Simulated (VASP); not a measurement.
# Geometry relaxation of MgSnO₂ (part 3 of 4)

The same run, continued: MgSnO₂ (8 atoms in the cell); Kohn-Sham DFT of a periodic cell, PBE, VASP PAW PBE potentials, recommended, no spin polarisation (VASP 6.6.1); cutoff 520 eV, 4×4×2 k-mesh, Gaussian smearing of 0.05 eV. The structure was built on a prototype by a generator; it need not be a known phase.

Geometry of the input (Å; fractional positions):
```
3.9808  -0.0461  -0.0776
-0.0461  3.9744  0.0065
-0.1813  0.0153  9.2828
Mg 0.0343  0.4829  0.5003
Mg 0.5264  0.0123  0.5191
Sn 0.0042  0.4661  0.1434
Sn 0.4799  0.0036  0.8725
O  0.5428  0.4662  0.5051
O  0.9630  0.9656  0.5052
O  0.5381  0.4996  0.9992
O  0.9802  0.9502  0.9997
```

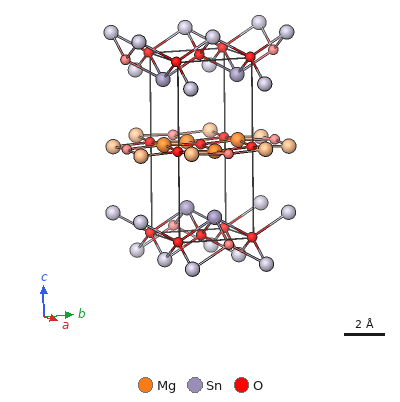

*The geometry at step 8, counting from 0 (ball-and-stick view of the cell of the calculation, seen slightly off an axis; neighbours outside the cell are drawn fainter).*

### Parts of OUTCAR, continued
```
  FREE ENERGIE OF THE ION-ELECTRON SYSTEM (eV)
  ---------------------------------------------------
  free  energy   TOTEN  =       -44.8738303816 eV

  energy  without entropy=      -44.8738303816  energy(sigma->0) =      -44.87383038

--------------------------------------- Ionic step       20  -------------------------------------------

 number of electron      55.9999925 magnetization

------------------------ aborting loop because EDIFF is reached ----------------------------------------

  FORCE on cell =-STRESS in cart. coord.  units (eV):
  Direction    XX          YY          ZZ          XY          YZ          ZX
  --------------------------------------------------------------------------------------
  -------------------------------------------------------------------------------------
  Total       -0.1475181     -0.1080588     -0.0912044     -0.0061660     -0.0480663      0.0520395
  in kB       -1.6257823     -1.1909056     -1.0051544     -0.0679549     -0.5297338      0.5735223
  external PRESSURE =      -1.2739474 kB  Pullay stress =       0.0000000 kB

 VOLUME and BASIS-vectors are now :
 -----------------------------------------------------------------------------
  energy-cutoff  :      520.00
  volume of cell :      145.38
      direct lattice vectors                 reciprocal lattice vectors
     3.962516148 -0.000095206 -0.028755222     0.252378865 -0.000039234  0.001924204
     0.000427907  3.961071330  0.024640066    -0.000004228  0.252465777 -0.001418461
    -0.070615068  0.052041997  9.262943313     0.000783478 -0.000671698  0.107966793

 POSITION                                       TOTAL-FORCE (eV/Angst)
 -----------------------------------------------------------------------------------
      0.02567      1.93394      4.55874         0.013164      0.003676     -0.009564
      2.00915      3.91286      4.84948        -0.004916      0.003173      0.003847
      0.02323      1.89146      1.18901        -0.031825      0.019687     -0.025871
      1.90985      3.94301      8.17516        -0.003544      0.002672      0.043755
      2.00982      1.93364      4.69713        -0.027981     -0.003156     -0.003688
      0.02664      3.91398      4.71404        -0.001173     -0.009463     -0.017696
      1.98091      1.90329      0.03763         0.018042     -0.012025      0.001070
      3.96262      3.88500      0.03453         0.038233     -0.004564      0.008148
 -----------------------------------------------------------------------------------
    total drift:                                0.017782      0.016512      0.002627

  FREE ENERGIE OF THE ION-ELECTRON SYSTEM (eV)
  ---------------------------------------------------
  free  energy   TOTEN  =       -44.8738478720 eV

  energy  without entropy=      -44.8738478720  energy(sigma->0) =      -44.87384787

--------------------------------------- Ionic step       21  -------------------------------------------

 number of electron      55.9999926 magnetization

 Free energy of the ion-electron system (eV)
  ---------------------------------------------------
  ext. energy  EPLUGINS =         0.00000000
  ---------------------------------------------------
  free energy    TOTEN  =       -44.87429060 eV

  energy without entropy =      -44.87429060  energy(sigma->0) =      -44.87429060

 E-fermi :   2.9311     XC(G=0):  -8.8019

 val. band max:        2.6436541782   @ k =   0.0000   0.0000   0.0000
 cond. band min:       4.4947892547   @ k =   0.0000   0.0000   0.0000
 fundamental gap:      1.8511350765
 Fermi energy:         2.9310575697

 k-point     1 :       0.0000    0.0000    0.0000
  band No.  band energies     occupation
      1     -18.4041      2.00000
      2     -18.0863      2.00000
      3     -18.0819      2.00000
      4     -18.0811      2.00000
      5     -18.0642      2.00000
      6     -18.0538      2.00000
      7     -18.0330      2.00000
      8     -18.0287      2.00000
      9     -18.0114      2.00000
     10     -18.0110      2.00000
     11     -16.1084      2.00000
     12     -14.0069      2.00000
     13     -13.7289      2.00000
     14     -12.5500      2.00000
     15      -4.3469      2.00000
     16      -2.3617      2.00000
     17      -2.3616      2.00000
     18      -1.6263      2.00000
     19      -0.1356      2.00000
     20      -0.1342      2.00000
     21       0.2270      2.00000
     22       0.2898      2.00000
     23       0.3608      2.00000
     24       0.3628      2.00000
     25       2.4453      2.00000
     26       2.4471      2.00000
     27       2.5505      2.00000
     28       2.6437      2.00000
     29       4.4948      0.00000
     30       5.1688      0.00000
     31       7.5330      0.00000
     32       7.5374      0.00000
     33       8.4200      0.00000

 k-point     2 :       0.2500    0.0000   -0.0000
  band No.  band energies     occupation
      1     -18.3756      2.00000
      2     -18.1440      2.00000
      3     -18.0848      2.00000
      4     -18.0744      2.00000
      5     -18.0719      2.00000
      6     -18.0584      2.00000
      7     -18.0398      2.00000
      8     -18.0247      2.00000
      9     -18.0125      2.00000
     10     -18.0101      2.00000
     11     -15.7516      2.00000
     12     -14.2650      2.00000
     13     -13.5320      2.00000
     14     -12.6899      2.00000
     15      -4.2965      2.00000
     16      -2.4951      2.00000
     17      -2.2050      2.00000
     18      -2.0121      2.00000
     19      -0.2224      2.00000
     20      -0.0988      2.00000
     21      -0.0885      2.00000
     22       0.1563      2.00000
     23       0.5673      2.00000
     24       0.6126      2.00000
     25       1.6963      2.00000
     26       1.9470      2.00000
     27       2.2459      2.00000
     28       2.5939      2.00000
     29       5.7625      0.00000
     30       6.0983      0.00000
     31       6.1935      0.00000
     32       7.1851      0.00000
     33       7.9919      0.00000

 k-point     3 :       0.5000    0.0000   -0.0000
  band No.  band energies     occupation
      1     -18.2929      2.00000
      2     -18.2905      2.00000
      3     -18.0871      2.00000
      4     -18.0846      2.00000
      5     -18.0562      2.00000
      6     -18.0546      2.00000
      7     -18.0177      2.00000
      8     -18.0164      2.00000
      9     -18.0136      2.00000
     10     -18.0121      2.00000
     11     -14.9767      2.00000
     12     -14.9570      2.00000
     13     -13.0831      2.00000
     14     -13.0827      2.00000
     15      -3.7956      2.00000
     16      -3.7747      2.00000
     17      -1.3101      2.00000
     18      -1.3079      2.00000
     19      -1.1192      2.00000
     20      -1.1001      2.00000
     21       0.3715      2.00000
     22       0.3798      2.00000
     23       0.9546      2.00000
     24       0.9556      2.00000
     25       1.1892      2.00000
     26       1.2418      2.00000
     27       1.9735      2.00000
     28       2.0440      2.00000
     29       5.6090      0.00000
     30       5.6371      0.00000
     31       7.2981      0.00000
     32       7.3245      0.00000
     33       8.9851      0.00000

 k-point     4 :      -0.0000    0.2500    0.0000
  band No.  band energies     occupation
      1     -18.3756      2.00000
      2     -18.1441      2.00000
      3     -18.0849      2.00000
      4     -18.0745      2.00000
      5     -18.0717      2.00000
      6     -18.0581      2.00000
      7     -18.0399      2.00000
      8     -18.0246      2.00000
      9     -18.0128      2.00000
     10     -18.0100      2.00000
     11     -15.7516      2.00000
     12     -14.2651      2.00000
     13     -13.5318      2.00000
     14     -12.6897      2.00000
     15      -4.2955      2.00000
     16      -2.4939      2.00000
     17      -2.2057      2.00000
     18      -2.0120      2.00000
     19      -0.2232      2.00000
     20      -0.0997      2.00000
     21      -0.0919      2.00000
     22       0.1574      2.00000
     23       0.5716      2.00000
     24       0.6106      2.00000
     25       1.6986      2.00000
     26       1.9478      2.00000
     27       2.2424      2.00000
     28       2.5919      2.00000
     29       5.7619      0.00000
     30       6.0993      0.00000
     31       6.1932      0.00000
     32       7.1853      0.00000
     33       7.9948      0.00000

 k-point     5 :       0.2500    0.2500   -0.0000
  band No.  band energies     occupation
      1     -18.3585      2.00000
      2     -18.2045      2.00000
      3     -18.0759      2.00000
      4     -18.0738      2.00000
      5     -18.0665      2.00000
      6     -18.0628      2.00000
      7     -18.0305      2.00000
      8     -18.0187      2.00000
      9     -18.0121      2.00000
     10     -18.0051      2.00000
     11     -15.4742      2.00000
     12     -14.4090      2.00000
     13     -13.3699      2.00000
     14     -12.7657      2.00000
     15      -4.5984      2.00000
     16      -3.4440      2.00000
     17      -2.3838      2.00000
     18      -0.9321      2.00000
     19      -0.7095      2.00000
     20      -0.6901      2.00000
     21       0.1771      2.00000
     22       0.7489      2.00000
     23       0.8083      2.00000
     24       0.8365      2.00000
     25       1.0275      2.00000
     26       2.0754      2.00000
     27       2.4414      2.00000
     28       2.4560      2.00000
     29       5.4775      0.00000
     30       6.5553      0.00000
     31       6.9411      0.00000
     32       6.9881      0.00000
     33       7.7093      0.00000

 [... the levels of 14 k-points are left out ...]

 k-point    20 :       0.5000    0.5000    0.5000
  band No.  band energies     occupation
      1     -18.3255      2.00000
      2     -18.3254      2.00000
      3     -18.0754      2.00000
      4     -18.0704      2.00000
      5     -18.0482      2.00000
      6     -18.0427      2.00000
      7     -18.0093      2.00000
      8     -18.0051      2.00000
      9     -18.0017      2.00000
     10     -18.0013      2.00000
     11     -14.7855      2.00000
     12     -14.7852      2.00000
     13     -12.9652      2.00000
     14     -12.9647      2.00000
     15      -5.1461      2.00000
     16      -5.1435      2.00000
     17      -1.3517      2.00000
     18      -1.3510      2.00000
     19      -1.2013      2.00000
     20      -1.1977      2.00000
     21       0.9975      2.00000
     22       0.9990      2.00000
     23       1.3344      2.00000
     24       1.3444      2.00000
     25       1.6312      2.00000
     26       1.6423      2.00000
     27       2.4564      2.00000
     28       2.4579      2.00000
     29       5.4707      0.00000
     30       5.4732      0.00000
     31       7.2617      0.00000
     32       7.2707      0.00000
     33       7.9234      0.00000

------------------------ aborting loop because EDIFF is reached ----------------------------------------

  FORCE on cell =-STRESS in cart. coord.  units (eV):
  Direction    XX          YY          ZZ          XY          YZ          ZX
  --------------------------------------------------------------------------------------
  -------------------------------------------------------------------------------------
  Total        0.0773138      0.0721625     -0.0369480     -0.0162822     -0.0219519      0.0219195
  in kB        0.8532538      0.7964033     -0.4077669     -0.1796948     -0.2422670      0.2419086
  external PRESSURE =       0.4139634 kB  Pullay stress =       0.0000000 kB

 VOLUME and BASIS-vectors are now :
 -----------------------------------------------------------------------------
  energy-cutoff  :      520.00
  volume of cell :      145.17
      direct lattice vectors                 reciprocal lattice vectors
     3.958533646  0.000079712 -0.025405702     0.252629772 -0.000047738  0.001710207
     0.000601484  3.959038495  0.021659878    -0.000012968  0.252593302 -0.001228053
    -0.062704812  0.045036016  9.263937283     0.000692850 -0.000590716  0.107953025

 POSITION                                       TOTAL-FORCE (eV/Angst)
 -----------------------------------------------------------------------------------
      0.02887      1.92943      4.55623         0.011766      0.000997     -0.014528
      2.01149      3.90697      4.85035        -0.009266      0.009123      0.001461
      0.02094      1.89134      1.18845        -0.010666      0.014688     -0.010407
      1.91450      3.93556      8.17578         0.006692     -0.006866      0.015572
      2.01011      1.92907      4.69731        -0.006674     -0.004588      0.002549
      0.03140      3.90834      4.70975        -0.017329     -0.006294     -0.011180
      1.98075      1.90117      0.03806         0.015718     -0.001593      0.004253
      0.00416      3.88255      0.06108         0.009759     -0.005468      0.012280
 -----------------------------------------------------------------------------------
    total drift:                                0.024153      0.007549     -0.000983

  FREE ENERGIE OF THE ION-ELECTRON SYSTEM (eV)
  ---------------------------------------------------
  free  energy   TOTEN  =       -44.8742906021 eV

  energy  without entropy=      -44.8742906021  energy(sigma->0) =      -44.87429060

 reached required accuracy - stopping structural energy minimisation
```

### CONTCAR
```
MgSnO2
   1.00000000000000
     3.9585336455229996    0.0000797120234847   -0.0254057018648574
     0.0006014841472601    3.9590384953712094    0.0216598776253935
    -0.0627048122560560    0.0450360161272909    9.2639372829534583
  Mg              Sn              O
     2     2     4
Direct
     0.0149924292060906    0.4817642005021108    0.4907386387465854
     0.5162703106540875    0.9808930418732993    0.5226955533284079
     0.0072327166545955    0.4762797827441220    0.1271939901853635
     0.4974533455679561    0.9840303662611591    0.8816020580344807
     0.5157552342196403    0.4814756549939411    0.5073424022230076
     0.0158016309058938    0.9814373542806771    0.5061446785352559
     0.5003708792729942    0.4801510833225041    0.0043579250936844
     0.0009710435187398    0.9806299060221807    0.0043030038532088

  0.00000000E+00  0.00000000E+00  0.00000000E+00
  0.00000000E+00  0.00000000E+00  0.00000000E+00
  0.00000000E+00  0.00000000E+00  0.00000000E+00
  0.00000000E+00  0.00000000E+00  0.00000000E+00
  0.00000000E+00  0.00000000E+00  0.00000000E+00
  0.00000000E+00  0.00000000E+00  0.00000000E+00
  0.00000000E+00  0.00000000E+00  0.00000000E+00
  0.00000000E+00  0.00000000E+00  0.00000000E+00
```

### Trajectory as extended XYZ (Å, eV, eV/Å), 11 of the 21 frames kept, from step=0 to step=20
```
8
Lattice="3.9808 -0.0461 -0.0776 -0.0461 3.9744 0.0065 -0.1813 0.0153 9.2828" Properties=species:S:1:pos:R:3:forces:R:3 step=0 energy=-43.45786
Mg    0.0237    1.9253    4.6443   -0.1561  -0.2511  -0.0964
Mg    2.0007    0.0326    4.7777   -2.8707  -2.6126   0.2956
Sn   -0.0308    1.8545    1.3341   -0.1490   0.2473  -2.2513
Sn    1.7519    0.0056    8.0622    0.1526  -0.2517   1.3151
O     2.0477    1.8357    4.6493   -1.9289   2.2188  -0.0061
O     3.6974    3.8009    4.6213    4.9431   0.6385  -0.2160
O     1.9378    1.9762    9.2365   -0.9812  -0.9630   0.4441
O     3.6771    3.7467    9.2100    0.9901   0.9737   0.5150
8
Lattice="4.0085 -0.0107 -0.0869 -0.0109 3.9902 0.0089 -0.2077 0.0193 9.1016" Properties=species:S:1:pos:R:3:forces:R:3 step=2 energy=-44.60373
Mg    0.0222    1.9264    4.5509   -0.9762  -0.1828  -0.1823
Mg    1.8781    3.9411    4.6992    1.1869  -0.1360  -0.1363
Sn   -0.0234    1.8721    1.2246    0.0427   0.1730  -0.8218
Sn    1.7480    0.0165    7.9491    0.1247  -0.2913   0.4312
O     1.9917    1.9496    4.5539   -0.0618  -0.3453   0.1466
O    -0.0710    3.8901    4.6012   -0.1647   0.6510   0.1241
O     2.1129    1.9501   -0.0331   -0.6684  -0.4316   0.2128
O     3.9579    3.8194   -0.0604    0.5168   0.5629   0.2257
8
Lattice="3.9588 0.0102 -0.0752 0.0102 3.9401 0.0197 -0.1801 0.0429 9.0209" Properties=species:S:1:pos:R:3:forces:R:3 step=4 energy=-44.78039
Mg   -0.0042    1.9045    4.5066   -0.2079   0.2776  -0.2214
Mg    1.9339    3.8962    4.6684    0.5123   0.0822  -0.0540
Sn   -0.0086    1.8613    1.1684    0.2121   0.0758   0.3222
Sn    1.7653    3.9720    7.9307    0.0997  -0.2697  -0.4179
O     1.9782    1.9409    4.5317   -0.2019  -0.2772   0.1100
O    -0.0231    3.8883    4.5764   -0.1278  -0.0855   0.1093
O     2.0598    1.9110   -0.0094   -0.5240  -0.1263   0.1122
O     3.9590    3.8242   -0.0250    0.2376   0.3231   0.0397
8
Lattice="3.9791 0.0073 -0.0603 0.0076 3.9733 0.0320 -0.1461 0.0710 9.0691" Properties=species:S:1:pos:R:3:forces:R:3 step=6 energy=-44.84616
Mg   -0.0164    1.9453    4.5217    0.2476   0.1386  -0.1436
Mg    2.0026    3.9397    4.7084   -0.3148  -0.0301  -0.0144
Sn    0.0063    1.8879    1.1795    0.0818   0.0366   0.0278
Sn    1.8100    4.0086    7.9802    0.1099  -0.1190   0.0085
O     1.9899    1.9525    4.5781   -0.1973   0.0564   0.0728
O    -0.0100    3.9429    4.6206    0.2446  -0.1739   0.0571
O     2.0282    1.9098    0.0145   -0.1955  -0.0336   0.0193
O     0.0209    3.8747    0.0692    0.0237   0.1249  -0.0274
8
Lattice="3.9687 -0.0020 -0.0545 -0.0016 3.9706 0.0368 -0.1322 0.0821 9.1047" Properties=species:S:1:pos:R:3:forces:R:3 step=8 energy=-44.86167
Mg   -0.0060    1.9595    4.5305   -0.0331  -0.1004  -0.0863
Mg    1.9867    3.9359    4.7328   -0.0411   0.0214   0.0323
Sn    0.0107    1.8916    1.1878    0.0402   0.0174  -0.0412
Sn    1.8160    4.0003    8.0169    0.0882  -0.0639   0.0450
O     1.9730    1.9517    4.6073    0.1603   0.0185   0.0189
O     0.0014    3.9376    4.6483   -0.0992   0.0535   0.0195
O     1.9991    1.8987    0.0232   -0.0657   0.0176   0.0162
O     0.0181    3.8851    0.0740   -0.0496   0.0359  -0.0044
8
Lattice="3.9563 -0.0002 -0.0496 0.0003 3.9602 0.0387 -0.1203 0.0858 9.1340" Properties=species:S:1:pos:R:3:forces:R:3 step=10 energy=-44.86643
Mg    0.0003    1.9516    4.5364    0.0331   0.0053  -0.0596
Mg    1.9828    3.9296    4.7543    0.0126   0.0034   0.0649
Sn    0.0180    1.8895    1.1897    0.0002   0.0052   0.0025
Sn    1.8311    3.9865    8.0498    0.0691  -0.0275  -0.0156
O     1.9819    1.9508    4.6286   -0.0015   0.0088  -0.0043
O     0.0052    3.9312    4.6679   -0.0513  -0.0182  -0.0069
O     1.9835    1.8946    0.0287    0.0010   0.0287   0.0090
O     0.0179    3.8813    0.0756   -0.0633  -0.0059   0.0099
8
Lattice="3.9635 0.0017 -0.0461 0.0022 3.9662 0.0381 -0.1119 0.0842 9.1690" Properties=species:S:1:pos:R:3:forces:R:3 step=12 energy=-44.86912
Mg    0.0076    1.9518    4.5451    0.0260   0.0339  -0.0350
Mg    1.9912    3.9364    4.7790   -0.0053  -0.0059   0.0544
Sn    0.0223    1.8936    1.1929   -0.0139  -0.0002  -0.0712
Sn    1.8525    3.9866    8.0819    0.0346  -0.0026   0.0896
O     1.9944    1.9550    4.6489   -0.0736  -0.0120  -0.0117
O     0.0062    3.9359    4.6859    0.0454  -0.0208  -0.0233
O     1.9835    1.9004    0.0319    0.0235   0.0210   0.0013
O     0.0146    3.8895    0.0757   -0.0368  -0.0135  -0.0040
8
Lattice="3.9639 0.0007 -0.0414 0.0012 3.9639 0.0346 -0.1006 0.0758 9.2003" Properties=species:S:1:pos:R:3:forces:R:3 step=14 energy=-44.87162
Mg    0.0165    1.9479    4.5493   -0.0703  -0.0072  -0.0225
Mg    1.9945    3.9292    4.8031    0.0208  -0.0031   0.0418
Sn    0.0239    1.8925    1.1885   -0.0230   0.0051   0.0008
Sn    1.8715    3.9718    8.1159    0.0103   0.0054   0.0286
O     1.9967    1.9491    4.6655    0.0097  -0.0208  -0.0138
O     0.0104    3.9273    4.6971    0.0292   0.0288  -0.0263
O     1.9815    1.9020    0.0340    0.0228   0.0028  -0.0044
O     0.0063    3.8880    0.0725    0.0005  -0.0110  -0.0042
8
Lattice="3.9626 -0.0006 -0.0332 -0.0000 3.9598 0.0284 -0.0811 0.0609 9.2452" Properties=species:S:1:pos:R:3:forces:R:3 step=16 energy=-44.87305
Mg    0.0237    1.9384    4.5552   -0.0443  -0.0094  -0.0107
Mg    2.0024    3.9169    4.8377    0.0140  -0.0120   0.0191
Sn    0.0247    1.8906    1.1851   -0.0400   0.0130   0.0633
Sn    1.8994    3.9490    8.1626   -0.0238   0.0159  -0.0469
O     2.0044    1.9375    4.6886    0.0028   0.0012  -0.0104
O     0.0194    3.9161    4.7108    0.0193   0.0152  -0.0194
O     1.9794    1.9031    0.0368    0.0212  -0.0173   0.0016
O     3.9599    3.8839    0.0333    0.0509  -0.0066   0.0033
```

(Continued in part 4 of 4.)

The PBE cell relaxation behind this (8 atoms in its input) took 6.5 min of wall time on one MPI rank of Intel Xeon Platinum 8488C (Sapphire Rapids). Launch command: `mpirun -np 1 vasp_std > vasp.out`. The host was shared with other jobs.

A second look at the settings:

There is a warning in the output of the VASP run above:

```
You have a (more or less) 'small supercell' and for smaller cells
it is recommended to use the reciprocal-space projection scheme!
The real-space optimization is not efficient for small cells and it
is also less accurate ...
Therefore, set LREAL=.FALSE. in the INCAR file.
```

LREAL = Auto evaluates the projectors on a real-space grid. That approximation is meant to save time in large cells, and LREAL = .FALSE. avoids its error.

The run was repeated with this line in the INCAR, and nothing else changed:

```
LREAL = .FALSE.
```

The warning no longer appears.

|  | first run | second run |
| --- | --- | --- |
| energy per atom, σ → 0 (eV) | -5.6093 | -5.6090 |
| relaxed volume per atom (Å³) | 18.15 | 18.16 |

Here the values hardly move, which could only be known by checking.

Both runs used VASP 6.6.1, the later one in a build with local bug fixes. The second took 8.5 min on one core of an Intel Xeon 6975P-C, on a shared host.
